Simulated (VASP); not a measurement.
# Geometry relaxation of InAs (part 3 of 3)

InAs (F-43m, 2 atoms in the cell); Kohn-Sham DFT of a periodic cell, PBEsol, VASP PAW PBE potentials, recommended, no spin polarisation (VASP 6.6.1); cutoff 200 eV, 9×9×9 k-mesh, Gaussian smearing of 0.02 eV. The structure derives from a Materials Project entry.

Geometry of the input (Å; fractional positions):
```
0.0000  3.0536  3.0536
3.0536  0.0000  3.0536
3.0536  3.0536  0.0000
In 0.0000  0.0000  0.0000
As 0.7500  0.7500  0.7500
```

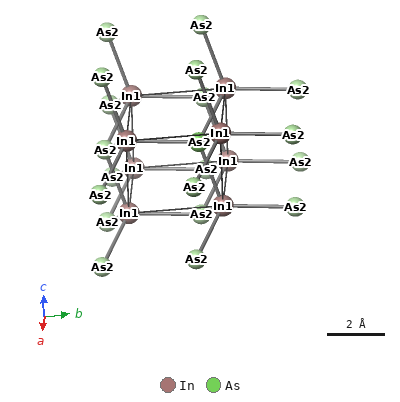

**Figure 1.** The geometry at step 2, counting from 0 (ball-and-stick view of the cell of the calculation, seen at an oblique angle; neighbours outside the cell are drawn fainter; atoms are numbered from 1 in the order of the input).

Parts of OUTCAR, continued:
```
  FORCE on cell =-STRESS in cart. coord.  units (eV):
  Direction    XX          YY          ZZ          XY          YZ          ZX
  --------------------------------------------------------------------------------------
  -------------------------------------------------------------------------------------
  Total        7.5229853      7.5229853      7.5229853      0.0000000      0.0000000      0.0000000
  in kB      280.1717950    280.1717950    280.1717950      0.0000000      0.0000000      0.0000000
  external PRESSURE =     280.1717950 kB  Pullay stress =       0.0000000 kB

 VOLUME and BASIS-vectors are now :
 -----------------------------------------------------------------------------
  energy-cutoff  :      200.00
  volume of cell :       43.02
      direct lattice vectors                 reciprocal lattice vectors
     0.000000000  2.781092687  2.781092687    -0.179785450  0.179785450  0.179785450
     2.781092687 -0.000000000  2.781092687     0.179785450 -0.179785450  0.179785450
     2.781092687  2.781092687 -0.000000000     0.179785450  0.179785450 -0.179785450

 POSITION                                       TOTAL-FORCE (eV/Angst)
 -----------------------------------------------------------------------------------
      2.78109     -0.00000      2.78109        -0.000000     -0.000000     -0.000000
      4.17164      4.17164      4.17164         0.000000      0.000000      0.000000
 -----------------------------------------------------------------------------------
    total drift:                               -0.000003     -0.000003     -0.000003

  FREE ENERGIE OF THE ION-ELECTRON SYSTEM (eV)
  ---------------------------------------------------
  free  energy   TOTEN  =        -7.8017477883 eV

  energy  without entropy=       -7.8017477883  energy(sigma->0) =       -7.80174779

--------------------------------------- Ionic step        3  -------------------------------------------

 number of electron      17.9999964 magnetization

------------------------ aborting loop because EDIFF is reached ----------------------------------------

  FORCE on cell =-STRESS in cart. coord.  units (eV):
  Direction    XX          YY          ZZ          XY          YZ          ZX
  --------------------------------------------------------------------------------------
  -------------------------------------------------------------------------------------
  Total       -0.1760516     -0.1760516     -0.1760516      0.0000000     -0.0000000     -0.0000000
  in kB       -5.3795022     -5.3795022     -5.3795022      0.0000000     -0.0000000     -0.0000000
  external PRESSURE =      -5.3795022 kB  Pullay stress =       0.0000000 kB

 VOLUME and BASIS-vectors are now :
 -----------------------------------------------------------------------------
  energy-cutoff  :      200.00
  volume of cell :       52.43
      direct lattice vectors                 reciprocal lattice vectors
     0.000000000  2.970704527  2.970704527    -0.168310243  0.168310243  0.168310243
     2.970704527 -0.000000000  2.970704527     0.168310243 -0.168310243  0.168310243
     2.970704527  2.970704527 -0.000000000     0.168310243  0.168310243 -0.168310243

 POSITION                                       TOTAL-FORCE (eV/Angst)
 -----------------------------------------------------------------------------------
      0.00000      0.00000      0.00000         0.000000      0.000000      0.000000
      4.45606      4.45606      4.45606        -0.000000     -0.000000     -0.000000
 -----------------------------------------------------------------------------------
    total drift:                                0.000002      0.000002      0.000002

  FREE ENERGIE OF THE ION-ELECTRON SYSTEM (eV)
  ---------------------------------------------------
  free  energy   TOTEN  =        -8.5269350199 eV

  energy  without entropy=       -8.5268901414  energy(sigma->0) =       -8.52691258

--------------------------------------- Ionic step        4  -------------------------------------------

 number of electron      17.9999953 magnetization

------------------------ aborting loop because EDIFF is reached ----------------------------------------

  FORCE on cell =-STRESS in cart. coord.  units (eV):
  Direction    XX          YY          ZZ          XY          YZ          ZX
  --------------------------------------------------------------------------------------
  -------------------------------------------------------------------------------------
  Total        0.0409052      0.0409052      0.0409052      0.0000000      0.0000000     -0.0000000
  in kB        1.2554049      1.2554049      1.2554049      0.0000000      0.0000000     -0.0000000
  external PRESSURE =       1.2554049 kB  Pullay stress =       0.0000000 kB

 VOLUME and BASIS-vectors are now :
 -----------------------------------------------------------------------------
  energy-cutoff  :      200.00
  volume of cell :       52.20
      direct lattice vectors                 reciprocal lattice vectors
     0.000000000  2.966368730  2.966368730    -0.168556254  0.168556254  0.168556254
     2.966368730 -0.000000000  2.966368730     0.168556254 -0.168556254  0.168556254
     2.966368730  2.966368730 -0.000000000     0.168556254  0.168556254 -0.168556254

 POSITION                                       TOTAL-FORCE (eV/Angst)
 -----------------------------------------------------------------------------------
      2.96637     -0.00000      2.96637         0.000000      0.000000      0.000000
      4.44955      4.44955      4.44955        -0.000000     -0.000000     -0.000000
 -----------------------------------------------------------------------------------
    total drift:                               -0.000002     -0.000002     -0.000002

  FREE ENERGIE OF THE ION-ELECTRON SYSTEM (eV)
  ---------------------------------------------------
  free  energy   TOTEN  =        -8.5271522063 eV

  energy  without entropy=       -8.5271032722  energy(sigma->0) =       -8.52712774

--------------------------------------- Ionic step        5  -------------------------------------------

 number of electron      17.9999957 magnetization

 Free energy of the ion-electron system (eV)
  ---------------------------------------------------
  ext. energy  EPLUGINS =         0.00000000
  ---------------------------------------------------
  free energy    TOTEN  =        -8.52715599 eV

  energy without entropy =       -8.52710722  energy(sigma->0) =       -8.52713161

 E-fermi :   4.9652     XC(G=0):  -9.5279

 val. band max:        4.9568370203   @ k =   0.0000   0.0000   0.0000
 cond. band min:       5.9655364446   @ k =   0.4444   0.0000   0.0000
 fundamental gap:      1.0086994243
 Fermi energy:         4.9652073569

 k-point     1 :       0.0000    0.0000    0.0000
  band No.  band energies     occupation
      1      -9.5239      2.00000
      2      -9.5239      2.00000
      3      -9.5239      2.00000
      4      -9.3643      2.00000
      5      -9.3643      2.00000
      6      -7.3139      2.00000
      7       4.9517      1.66149
      8       4.9568      1.44622
      9       4.9568      1.44622
     10       4.9568      1.44606
     11       8.8305      0.00000
     12       8.8305      0.00000
     13       8.8305      0.00000

 k-point     2 :       0.1111    0.0000    0.0000
  band No.  band energies     occupation
      1      -9.5467      2.00000
      2      -9.5215      2.00000
      3      -9.5215      2.00000
      4      -9.3748      2.00000
      5      -9.3748      2.00000
      6      -7.1707      2.00000
      7       3.2795      2.00000
      8       4.7826      2.00000
      9       4.7826      2.00000
     10       6.1022      0.00000
     11       8.9542      0.00000
     12       9.0784      0.00000
     13       9.0784      0.00000

 k-point     3 :       0.2222    0.0000    0.0000
  band No.  band energies     occupation
      1      -9.5975      2.00000
      2      -9.5075      2.00000
      3      -9.5075      2.00000
      4      -9.3805      2.00000
      5      -9.3805      2.00000
      6      -6.7703      2.00000
      7       1.5243      2.00000
      8       4.4184      2.00000
      9       4.4184      2.00000
     10       6.3025      0.00000
     11       9.5132      0.00000
     12       9.5132      0.00000
     13       9.8768      0.00000

 k-point     4 :       0.3333    0.0000    0.0000
  band No.  band energies     occupation
      1      -9.6460      2.00000
      2      -9.4944      2.00000
      3      -9.4944      2.00000
      4      -9.3762      2.00000
      5      -9.3762      2.00000
      6      -6.2088      2.00000
      7      -0.0195      2.00000
      8       4.0854      2.00000
      9       4.0854      2.00000
     10       6.1093      0.00000
     11       9.6652      0.00000
     12       9.6652      0.00000
     13      11.1919      0.00000

 k-point     5 :       0.4444    0.0000    0.0000
  band No.  band energies     occupation
      1      -9.6834      2.00000
      2      -9.4883      2.00000
      3      -9.4883      2.00000
      4      -9.3683      2.00000
      5      -9.3682      2.00000
      6      -5.7259      2.00000
      7      -1.0150      2.00000
      8       3.8976      2.00000
      9       3.8977      2.00000
     10       5.9655      0.00000
     11       9.6153      0.00000
     12       9.6153      0.00000
     13      11.7034      0.00000

 [... the levels of 18 k-points are left out ...]

 k-point    24 :       0.4444    0.4444    0.0000
  band No.  band energies     occupation
      1      -9.7382      2.00000
      2      -9.4353      2.00000
      3      -9.4352      2.00000
      4      -9.4195      2.00000
      5      -9.3412      2.00000
      6      -5.1579      2.00000
      7      -1.0121      2.00000
      8       2.4674      2.00000
      9       2.4674      2.00000
     10       6.3272      0.00000
     11       7.0054      0.00000
     12      14.0889      0.00000
     13      14.2103      0.00000

 [... further k-points ...]

------------------------ aborting loop because EDIFF is reached ----------------------------------------

  FORCE on cell =-STRESS in cart. coord.  units (eV):
  Direction    XX          YY          ZZ          XY          YZ          ZX
  --------------------------------------------------------------------------------------
  -------------------------------------------------------------------------------------
  Total       -0.0341396     -0.0341396     -0.0341396      0.0000000      0.0000000      0.0000000
  in kB       -1.0459189     -1.0459189     -1.0459189      0.0000000      0.0000000      0.0000000
  external PRESSURE =      -1.0459189 kB  Pullay stress =       0.0000000 kB

 VOLUME and BASIS-vectors are now :
 -----------------------------------------------------------------------------
  energy-cutoff  :      200.00
  volume of cell :       52.30
      direct lattice vectors                 reciprocal lattice vectors
     0.000000000  2.968112590  2.968112590    -0.168457221  0.168457221  0.168457221
     2.968112590 -0.000000000  2.968112590     0.168457221 -0.168457221  0.168457221
     2.968112590  2.968112590 -0.000000000     0.168457221  0.168457221 -0.168457221

 POSITION                                       TOTAL-FORCE (eV/Angst)
 -----------------------------------------------------------------------------------
      0.00000      0.00000      0.00000        -0.000000     -0.000000     -0.000000
      4.45217      4.45217      4.45217         0.000000      0.000000      0.000000
 -----------------------------------------------------------------------------------
    total drift:                               -0.000000     -0.000000     -0.000000

  FREE ENERGIE OF THE ION-ELECTRON SYSTEM (eV)
  ---------------------------------------------------
  free  energy   TOTEN  =        -8.5271559857 eV

  energy  without entropy=       -8.5271072244  energy(sigma->0) =       -8.52713161

 reached required accuracy - stopping structural energy minimisation
```

CONTCAR:
```
InAs
   1.00000000000000
     0.0000000000000000    2.9681125902649250    2.9681125902649250
     2.9681125902649250   -0.0000000000000000    2.9681125902649250
     2.9681125902649250    2.9681125902649250   -0.0000000000000000
  In              As
     1     1
Direct
     0.0000000000000000    0.0000000000000000    0.0000000000000000
     0.7500000000000000    0.7500000000000000    0.7500000000000000

  0.00000000E+00  0.00000000E+00  0.00000000E+00
  0.00000000E+00  0.00000000E+00  0.00000000E+00
```

Trajectory as extended XYZ (Å, eV, eV/Å), 5 frames, from step=0 to step=4:
```
2
Lattice="0.0000 3.0536 3.0536 3.0536 0.0000 3.0536 3.0536 3.0536 0.0000" Properties=species:S:1:pos:R:3:forces:R:3 step=0 energy=-8.37396
In    0.0000    0.0000    0.0000    0.0000   0.0000   0.0000
As    4.5803    4.5803    4.5803    0.0000   0.0000   0.0000
2
Lattice="0.0000 2.7811 2.7811 2.7811 -0.0000 2.7811 2.7811 2.7811 -0.0000" Properties=species:S:1:pos:R:3:forces:R:3 step=1 energy=-7.80175
In    2.7811    0.0000    2.7811    0.0000   0.0000   0.0000
As    4.1716    4.1716    4.1716    0.0000   0.0000   0.0000
2
Lattice="0.0000 2.9707 2.9707 2.9707 -0.0000 2.9707 2.9707 2.9707 -0.0000" Properties=species:S:1:pos:R:3:forces:R:3 step=2 energy=-8.52694
In    0.0000    0.0000    0.0000    0.0000   0.0000   0.0000
As    4.4561    4.4561    4.4561    0.0000   0.0000   0.0000
2
Lattice="0.0000 2.9664 2.9664 2.9664 -0.0000 2.9664 2.9664 2.9664 -0.0000" Properties=species:S:1:pos:R:3:forces:R:3 step=3 energy=-8.52715
In    2.9664    0.0000    2.9664    0.0000   0.0000   0.0000
As    4.4496    4.4496    4.4496    0.0000   0.0000   0.0000
2
Lattice="0.0000 2.9681 2.9681 2.9681 -0.0000 2.9681 2.9681 2.9681 -0.0000" Properties=species:S:1:pos:R:3:forces:R:3 step=4 energy=-8.52716
In    0.0000    0.0000    0.0000    0.0000   0.0000   0.0000
As    4.4522    4.4522    4.4522    0.0000   0.0000   0.0000
```

Summary:

| quantity | value |
| --- | --- |
| outcome | converged |
| space group (tolerance 0.01 Å) | F-43m (216) |
| electrons treated | 18 |
| free energy | −8.5272 eV |
| Fermi energy | 4.965 eV |
| gap on the k-point mesh | none (metallic) |
| pressure | −0.10 GPa |
| final volume | 52.30 Å³ |
| largest force (length of the vector) at the end | under 0.001 eV/Å |
| final cell | a = 4.198 Å, b = 4.198 Å, c = 4.198 Å, α = 60.00°, β = 60.00°, γ = 60.00° |
| hardware | 1 thread of Intel Xeon (Sapphire Rapids), 64 GiB of memory available, shared host |
| wall time | 24 s |
| peak memory | 0.12 GiB |

Remarks:

The volume changed by more than 5 % on the plane waves of the start, so the result carries a basis error; a second relaxation from the end is advised.

Checking the settings:

There is a fault in the input of the VASP run above. ENCUT = 200 eV lies below the default cutoff (ENMAX) of the In_d potential. An incomplete basis shows most in the stress, where it acts as a false pressure (Pulay stress), and so also in a relaxed cell. The usual choice for stresses is about 1.3 times the largest ENMAX.

So the calculation was run again with this line in the INCAR, all else as before:

```
ENCUT = 320
```

|  | first run | second run |
| --- | --- | --- |
| relaxed volume per atom (Å³) | 26.15 | 28.09 |
| relaxed length of the first cell vector (Å) | 4.198 | 4.299 |

With the change the relaxed volume per atom grows by 1.94 Å³ (7.4 %). As far as this setting goes, the second run's values are the better ones. The other settings and the input cell are as before, and weren't tested.

Both runs used VASP 6.6.1, the later one in a build with local bug fixes that don't change this comparison. The second took 37 s on one core of an Intel Xeon Platinum 8259CL, on a shared host.

The run was launched with:

```sh
cat potpaw_PBE.64/In_d/POTCAR potpaw_PBE.64/As/POTCAR > POTCAR
mpirun -np 1 vasp_std > vasp.out
```
